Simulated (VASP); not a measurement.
## Geometry relaxation of AlN (part 2 of 3)

AlN (F-43m, 2 atoms in the cell); Kohn-Sham DFT of a periodic cell, PBE, VASP PAW PBE potentials, recommended, no spin polarisation (VASP 6.6.1); cutoff 200 eV, 12×12×12 k-mesh, Gaussian smearing of 0.02 eV. The structure derives from a Materials Project entry.

Geometry of the input (Å; fractional positions):
```
0.0000  2.0469  2.0469
2.0469  0.0000  2.0469
2.0469  2.0469  0.0000
Al 0.0000  0.0000  0.0000
N  0.7500  0.7500  0.7500
```

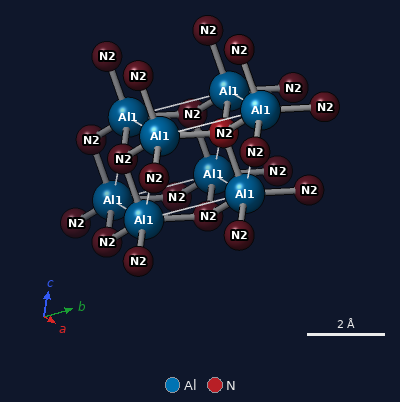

Figure 1. The geometry at step 2, counting from 0 (ball-and-stick view of the cell of the calculation, seen slightly off an axis; neighbours outside the cell are drawn fainter; atoms are numbered from 1 in the order of the input).

### Parts of OUTCAR, continued
```
 -----------------------------------------------------------------------------
  energy-cutoff  :      200.00
  volume of cell :       17.15
      direct lattice vectors                 reciprocal lattice vectors
     0.000000000  2.046885410  2.046885410    -0.244273567  0.244273567  0.244273567
     2.046885410  0.000000000  2.046885410     0.244273567 -0.244273567  0.244273567
     2.046885410  2.046885410  0.000000000     0.244273567  0.244273567 -0.244273567

 POSITION                                       TOTAL-FORCE (eV/Angst)
 -----------------------------------------------------------------------------------
      0.00000      0.00000      0.00000        -0.000000      0.000000     -0.000000
      3.07033      3.07033      3.07033         0.000000     -0.000000      0.000000
 -----------------------------------------------------------------------------------
    total drift:                               -0.000005     -0.000005     -0.000004

  FREE ENERGIE OF THE ION-ELECTRON SYSTEM (eV)
  ---------------------------------------------------
  free  energy   TOTEN  =       -14.1671578978 eV

  energy  without entropy=      -14.1671578978  energy(sigma->0) =      -14.16715790

--------------------------------------- Ionic step        2  -------------------------------------------

 number of electron       8.0000003 magnetization

 E-fermi :  10.7919     XC(G=0): -12.8516

 val. band max:       10.6589675552   @ k =  -0.1667   0.0833   0.0000
 cond. band min:      13.9053443670   @ k =   0.5000   0.5000   0.0000
 fundamental gap:      3.2463768118
 Fermi energy:        10.7919121864

 k-point     1 :       0.0000    0.0000    0.0000
  band No.  band energies     occupation
      1      -7.4181      2.00000
      2      10.6164      2.00000
      3      10.6165      2.00000
      4      10.6165      2.00000
      5      18.4705      0.00000
      6      27.6724      0.00000
      7      27.6724      0.00000
      8      27.6724      0.00000

 k-point     2 :       0.0833    0.0000    0.0000
  band No.  band energies     occupation
      1      -7.2642      2.00000
      2       9.9796      2.00000
      3      10.5860      2.00000
      4      10.5860      2.00000
      5      18.9329      0.00000
      6      27.3449      0.00000
      7      27.8048      0.00000
      8      27.8048      0.00000

 k-point     3 :       0.1667    0.0000    0.0000
  band No.  band energies     occupation
      1      -6.8146      2.00000
      2       8.3452      2.00000
      3      10.4983      2.00000
      4      10.4983      2.00000
      5      19.8525      0.00000
      6      26.5447      0.00000
      7      27.5062      0.00000
      8      27.5062      0.00000

 k-point     4 :       0.2500    0.0000    0.0000
  band No.  band energies     occupation
      1      -6.1030      2.00000
      2       6.6339      2.00000
      3      10.3236      2.00000
      4      10.3236      2.00000
      5      20.7955      0.00000
      6      25.7213      0.00000
      7      26.3581      0.00000
      8      26.3581      0.00000

 k-point     5 :       0.3333    0.0000    0.0000
  band No.  band energies     occupation
      1      -5.2280      2.00000
      2       4.8117      2.00000
      3      10.2535      2.00000
      4      10.2535      2.00000
      5      21.3217      0.00000
      6      24.7835      0.00000
      7      25.3319      0.00000
      8      25.3319      0.00000

 [... the levels of 18 k-points are left out ...]

 k-point    24 :      -0.4167    0.1667    0.0000
  band No.  band energies     occupation
      1      -3.7426      2.00000
      2       3.4213      2.00000
      3       8.4500      2.00000
      4       9.9159      2.00000
      5      20.0014      0.00000
      6      23.1884      0.00000
      7      25.6750      0.00000
      8      27.9351      0.00000

 [... further k-points ...]

------------------------ aborting loop because EDIFF is reached ----------------------------------------

  FORCE on cell =-STRESS in cart. coord.  units (eV):
  Direction    XX          YY          ZZ          XY          YZ          ZX
  --------------------------------------------------------------------------------------
  -------------------------------------------------------------------------------------
  Total        9.5120815      9.5120815      9.5120815      0.0000000      0.0000000      0.0000000
  in kB     1095.1067163   1095.1067163   1095.1067163      0.0000000      0.0000000      0.0000000
  external PRESSURE =    1095.1067163 kB  Pullay stress =       0.0000000 kB

 VOLUME and BASIS-vectors are now :
 -----------------------------------------------------------------------------
  energy-cutoff  :      200.00
  volume of cell :       13.92
      direct lattice vectors                 reciprocal lattice vectors
    -0.000000000  1.909120039  1.909120039    -0.261900766  0.261900766  0.261900766
     1.909120039  0.000000000  1.909120039     0.261900766 -0.261900766  0.261900766
     1.909120039  1.909120039  0.000000000     0.261900766  0.261900766 -0.261900766

 POSITION                                       TOTAL-FORCE (eV/Angst)
 -----------------------------------------------------------------------------------
      3.81824      1.90912      1.90912         0.000000      0.000000      0.000000
      2.86368      2.86368      2.86368        -0.000000     -0.000000     -0.000000
 -----------------------------------------------------------------------------------
    total drift:                               -0.000003     -0.000003     -0.000002

  FREE ENERGIE OF THE ION-ELECTRON SYSTEM (eV)
  ---------------------------------------------------
  free  energy   TOTEN  =       -13.5135077907 eV

  energy  without entropy=      -13.5135077907  energy(sigma->0) =      -13.51350779

--------------------------------------- Ionic step        3  -------------------------------------------

 number of electron       7.9999994 magnetization

------------------------ aborting loop because EDIFF is reached ----------------------------------------

  FORCE on cell =-STRESS in cart. coord.  units (eV):
  Direction    XX          YY          ZZ          XY          YZ          ZX
  --------------------------------------------------------------------------------------
  -------------------------------------------------------------------------------------
  Total       -0.1892889     -0.1892889     -0.1892889      0.0000000      0.0000000     -0.0000000
  in kB      -18.5584107    -18.5584107    -18.5584107      0.0000000      0.0000000     -0.0000000
  external PRESSURE =     -18.5584107 kB  Pullay stress =       0.0000000 kB

 VOLUME and BASIS-vectors are now :
 -----------------------------------------------------------------------------
  energy-cutoff  :      200.00
  volume of cell :       16.34
      direct lattice vectors                 reciprocal lattice vectors
    -0.000000000  2.014133646  2.014133646    -0.248245692  0.248245692  0.248245692
     2.014133646  0.000000000  2.014133646     0.248245692 -0.248245692  0.248245692
     2.014133646  2.014133646  0.000000000     0.248245692  0.248245692 -0.248245692

 POSITION                                       TOTAL-FORCE (eV/Angst)
 -----------------------------------------------------------------------------------
     -0.00000      0.00000      0.00000        -0.000000     -0.000000      0.000000
      3.02120      3.02120      3.02120         0.000000      0.000000     -0.000000
 -----------------------------------------------------------------------------------
    total drift:                               -0.000004     -0.000004     -0.000003

  FREE ENERGIE OF THE ION-ELECTRON SYSTEM (eV)
  ---------------------------------------------------
  free  energy   TOTEN  =       -14.2398744122 eV

  energy  without entropy=      -14.2398744122  energy(sigma->0) =      -14.23987441

--------------------------------------- Ionic step        4  -------------------------------------------

 number of electron       7.9999993 magnetization

------------------------ aborting loop because EDIFF is reached ----------------------------------------

  FORCE on cell =-STRESS in cart. coord.  units (eV):
  Direction    XX          YY          ZZ          XY          YZ          ZX
  --------------------------------------------------------------------------------------
  -------------------------------------------------------------------------------------
  Total       -0.0202700     -0.0202700     -0.0202700      0.0000000     -0.0000000      0.0000000
  in kB       -1.9934038     -1.9934038     -1.9934038      0.0000000     -0.0000000      0.0000000
  external PRESSURE =      -1.9934038 kB  Pullay stress =       0.0000000 kB

 VOLUME and BASIS-vectors are now :
 -----------------------------------------------------------------------------
  energy-cutoff  :      200.00
  volume of cell :       16.29
      direct lattice vectors                 reciprocal lattice vectors
    -0.000000000  2.012084667  2.012084667    -0.248498489  0.248498489  0.248498489
     2.012084667  0.000000000  2.012084667     0.248498489 -0.248498489  0.248498489
     2.012084667  2.012084667  0.000000000     0.248498489  0.248498489 -0.248498489

 POSITION                                       TOTAL-FORCE (eV/Angst)
 -----------------------------------------------------------------------------------
      4.02417      2.01208      2.01208         0.000000      0.000000      0.000000
      3.01813      3.01813      3.01813        -0.000000     -0.000000     -0.000000
 -----------------------------------------------------------------------------------
    total drift:                               -0.000004     -0.000004     -0.000003

  FREE ENERGIE OF THE ION-ELECTRON SYSTEM (eV)
  ---------------------------------------------------
  free  energy   TOTEN  =       -14.2401971724 eV

  energy  without entropy=      -14.2401971724  energy(sigma->0) =      -14.24019717

--------------------------------------- Ionic step        5  -------------------------------------------

 number of electron       7.9999993 magnetization

------------------------ aborting loop because EDIFF is reached ----------------------------------------

  FORCE on cell =-STRESS in cart. coord.  units (eV):
  Direction    XX          YY          ZZ          XY          YZ          ZX
  --------------------------------------------------------------------------------------
  -------------------------------------------------------------------------------------
  Total        0.0373482      0.0373482      0.0373482      0.0000000      0.0000000      0.0000000
  in kB        3.6767373      3.6767373      3.6767373      0.0000000      0.0000000      0.0000000
  external PRESSURE =       3.6767373 kB  Pullay stress =       0.0000000 kB

 VOLUME and BASIS-vectors are now :
 -----------------------------------------------------------------------------
  energy-cutoff  :      200.00
  volume of cell :       16.27
      direct lattice vectors                 reciprocal lattice vectors
    -0.000000000  2.011388651  2.011388651    -0.248584479  0.248584479  0.248584479
     2.011388651  0.000000000  2.011388651     0.248584479 -0.248584479  0.248584479
     2.011388651  2.011388651  0.000000000     0.248584479  0.248584479 -0.248584479

 POSITION                                       TOTAL-FORCE (eV/Angst)
 -----------------------------------------------------------------------------------
     -0.00000      0.00000      0.00000         0.000000      0.000000      0.000000
      3.01708      3.01708      3.01708        -0.000000     -0.000000     -0.000000
 -----------------------------------------------------------------------------------
    total drift:                               -0.000004     -0.000004     -0.000003

  FREE ENERGIE OF THE ION-ELECTRON SYSTEM (eV)
  ---------------------------------------------------
  free  energy   TOTEN  =       -14.2401892355 eV

  energy  without entropy=      -14.2401892355  energy(sigma->0) =      -14.24018924

--------------------------------------- Ionic step        6  -------------------------------------------

 number of electron       7.9999994 magnetization

------------------------ aborting loop because EDIFF is reached ----------------------------------------

  FORCE on cell =-STRESS in cart. coord.  units (eV):
  Direction    XX          YY          ZZ          XY          YZ          ZX
  --------------------------------------------------------------------------------------
  -------------------------------------------------------------------------------------
  Total       -0.0902487     -0.0902487     -0.0902487      0.0000000      0.0000000     -0.0000000
  in kB       -8.8640958     -8.8640958     -8.8640958      0.0000000      0.0000000     -0.0000000
  external PRESSURE =      -8.8640958 kB  Pullay stress =       0.0000000 kB

 VOLUME and BASIS-vectors are now :
 -----------------------------------------------------------------------------
  energy-cutoff  :      200.00
  volume of cell :       16.31
      direct lattice vectors                 reciprocal lattice vectors
    -0.000000000  2.012931660  2.012931660    -0.248393927  0.248393927  0.248393927
     2.012931660  0.000000000  2.012931660     0.248393927 -0.248393927  0.248393927
     2.012931660  2.012931660  0.000000000     0.248393927  0.248393927 -0.248393927

 POSITION                                       TOTAL-FORCE (eV/Angst)
 -----------------------------------------------------------------------------------
      0.00000      0.00000      0.00000        -0.000000     -0.000000     -0.000000
      3.01940      3.01940      3.01940         0.000000      0.000000      0.000000
 -----------------------------------------------------------------------------------
    total drift:                               -0.000004     -0.000004     -0.000003

  FREE ENERGIE OF THE ION-ELECTRON SYSTEM (eV)
  ---------------------------------------------------
  free  energy   TOTEN  =       -14.2401263047 eV

  energy  without entropy=      -14.2401263047  energy(sigma->0) =      -14.24012630

--------------------------------------- Ionic step        7  -------------------------------------------

 number of electron       7.9999993 magnetization

 Free energy of the ion-electron system (eV)
  ---------------------------------------------------
  ext. energy  EPLUGINS =         0.00000000
  ---------------------------------------------------
  free energy    TOTEN  =       -14.24020121 eV

  energy without entropy =      -14.24020121  energy(sigma->0) =      -14.24020121

 E-fermi :   8.8824     XC(G=0): -12.0912

 val. band max:        8.7644810011   @ k =  -0.1667   0.0833   0.0000
 cond. band min:      11.9715335637   @ k =   0.5000   0.5000   0.0000
 fundamental gap:      3.2070525625
 Fermi energy:         8.8823812931

 k-point     1 :       0.0000    0.0000    0.0000
  band No.  band energies     occupation
      1      -8.3939      2.00000
      2       8.7372      2.00000
      3       8.7372      2.00000
      4       8.7372      2.00000
      5      14.6756      0.00000
      6      23.8372      0.00000
      7      23.8372      0.00000
      8      23.8372      0.00000

 k-point     2 :       0.0833    0.0000    0.0000
  band No.  band energies     occupation
      1      -8.2648      2.00000
      2       8.0980      2.00000
      3       8.7054      2.00000
      4       8.7054      2.00000
      5      15.1857      0.00000
      6      23.5520      0.00000
      7      23.9693      0.00000
      8      23.9693      0.00000

 k-point     3 :       0.1667    0.0000    0.0000
  band No.  band energies     occupation
      1      -7.8904      2.00000
      2       6.5073      2.00000
      3       8.6125      2.00000
      4       8.6125      2.00000
      5      16.1691      0.00000
      6      22.8620      0.00000
      7      23.9120      0.00000
      8      23.9120      0.00000

 k-point     4 :       0.2500    0.0000    0.0000
  band No.  band energies     occupation
      1      -7.3012      2.00000
      2       4.9921      2.00000
      3       8.4170      2.00000
      4       8.4170      2.00000
      5      17.2085      0.00000
      6      22.2482      0.00000
      7      23.0893      0.00000
      8      23.0893      0.00000

 k-point     5 :       0.3333    0.0000    0.0000
  band No.  band energies     occupation
      1      -6.5961      2.00000
      2       3.3843      2.00000
      3       8.3541      2.00000
      4       8.3541      2.00000
      5      17.7573      0.00000
      6      21.5170      0.00000
      7      22.2110      0.00000
      8      22.2110      0.00000

 [... the levels of 18 k-points are left out ...]

 k-point    24 :      -0.4167    0.1667    0.0000
  band No.  band energies     occupation
      1      -5.4527      2.00000
      2       2.2519      2.00000
      3       6.6824      2.00000
      4       8.0540      2.00000
      5      17.4442      0.00000
      6      19.6791      0.00000
      7      22.5643      0.00000
      8      24.0710      0.00000

 [... further k-points ...]

------------------------ aborting loop because EDIFF is reached ----------------------------------------

  FORCE on cell =-STRESS in cart. coord.  units (eV):
  Direction    XX          YY          ZZ          XY          YZ          ZX
  --------------------------------------------------------------------------------------
  -------------------------------------------------------------------------------------
  Total        0.0010462      0.0010462      0.0010462      0.0000000     -0.0000000      0.0000000
  in kB        0.1029258      0.1029258      0.1029258      0.0000000     -0.0000000      0.0000000
  external PRESSURE =       0.1029258 kB  Pullay stress =       0.0000000 kB

 VOLUME and BASIS-vectors are now :
 -----------------------------------------------------------------------------
  energy-cutoff  :      200.00
  volume of cell :       16.29
      direct lattice vectors                 reciprocal lattice vectors
    -0.000000000  2.011827100  2.011827100    -0.248530304  0.248530304  0.248530304
     2.011827100  0.000000000  2.011827100     0.248530304 -0.248530304  0.248530304
     2.011827100  2.011827100  0.000000000     0.248530304  0.248530304 -0.248530304

 POSITION                                       TOTAL-FORCE (eV/Angst)
 -----------------------------------------------------------------------------------
      0.00000      0.00000      0.00000         0.000000      0.000000      0.000000
      3.01774      3.01774      3.01774        -0.000000     -0.000000     -0.000000
 -----------------------------------------------------------------------------------
    total drift:                               -0.000004     -0.000004     -0.000003

  FREE ENERGIE OF THE ION-ELECTRON SYSTEM (eV)
  ---------------------------------------------------
  free  energy   TOTEN  =       -14.2402012052 eV

  energy  without entropy=      -14.2402012052  energy(sigma->0) =      -14.24020121

 reached required accuracy - stopping structural energy minimisation
```

### CONTCAR
```
AlN
   1.00000000000000
    -0.0000000000000000    2.0118270995823893    2.0118270995823893
     2.0118270995823893    0.0000000000000000    2.0118270995823893
     2.0118270995823893    2.0118270995823893    0.0000000000000000
  Al              N
     1     1
Direct
     0.0000000000000000    0.0000000000000000    0.0000000000000000
     0.7500000000000000    0.7500000000000000    0.7500000000000000

  0.00000000E+00  0.00000000E+00  0.00000000E+00
  0.00000000E+00  0.00000000E+00  0.00000000E+00
```

### Trajectory as extended XYZ (Å, eV, eV/Å), 7 frames, from step=0 to step=6
```
2
Lattice="0.0000 2.0469 2.0469 2.0469 0.0000 2.0469 2.0469 2.0469 0.0000" Properties=species:S:1:pos:R:3:forces:R:3 step=0 energy=-14.16716
Al    0.0000    0.0000    0.0000    0.0000   0.0000   0.0000
N     3.0703    3.0703    3.0703    0.0000   0.0000   0.0000
2
Lattice="-0.0000 1.9091 1.9091 1.9091 0.0000 1.9091 1.9091 1.9091 0.0000" Properties=species:S:1:pos:R:3:forces:R:3 step=1 energy=-13.51351
Al    3.8182    1.9091    1.9091    0.0000   0.0000   0.0000
N     2.8637    2.8637    2.8637    0.0000   0.0000   0.0000
2
Lattice="-0.0000 2.0141 2.0141 2.0141 0.0000 2.0141 2.0141 2.0141 0.0000" Properties=species:S:1:pos:R:3:forces:R:3 step=2 energy=-14.23987
Al    0.0000    0.0000    0.0000    0.0000   0.0000   0.0000
N     3.0212    3.0212    3.0212    0.0000   0.0000   0.0000
2
Lattice="-0.0000 2.0121 2.0121 2.0121 0.0000 2.0121 2.0121 2.0121 0.0000" Properties=species:S:1:pos:R:3:forces:R:3 step=3 energy=-14.24020
Al    4.0242    2.0121    2.0121    0.0000   0.0000   0.0000
N     3.0181    3.0181    3.0181    0.0000   0.0000   0.0000
```

(Continued in part 3 of 3.)

Cost: the PBE cell relaxation behind this (2 atoms in its input) took 10 s of wall time on one MPI rank of Intel Xeon Platinum 8488C (Sapphire Rapids). Command: `mpirun -np 1 vasp_std > vasp.out`. The host was shared with other jobs.

Follow-up:

A setting needs another look in the VASP run above. ENCUT = 200 eV lies below the default cutoff (ENMAX) of the N potential. An incomplete basis shows most in the stress, where it acts as a false pressure (Pulay stress), and so also in a relaxed cell. The usual choice for stresses is about 1.3 times the largest ENMAX.

The run was repeated with this line in the INCAR, all else as before:

```
ENCUT = 520
```

|  | first run | second run |
| --- | --- | --- |
| relaxed volume per atom (Å³) | 8.14 | 10.62 |
| relaxed length of the first cell vector (Å) | 2.845 | 3.108 |
| gap on the k mesh (eV) | 3.21 | 3.31 |

With the change the relaxed volume per atom grows by 2.48 Å³ (30 %) and the gap rises by 0.10 eV. As far as this setting goes, the second run's values are the better ones. But the second run ends far from its input cell, whose plane waves it kept, so it should be relaxed again from there. The other settings and the input cell are as before, and weren't tested. The table's cell vectors are those of the input file, which needn't be the axes named or drawn above.

Both runs used VASP 6.6.1, the later one in a build with local bug fixes that don't change this comparison. The second took 26 s on one core of an Intel Xeon 6975P-C, on a shared host.
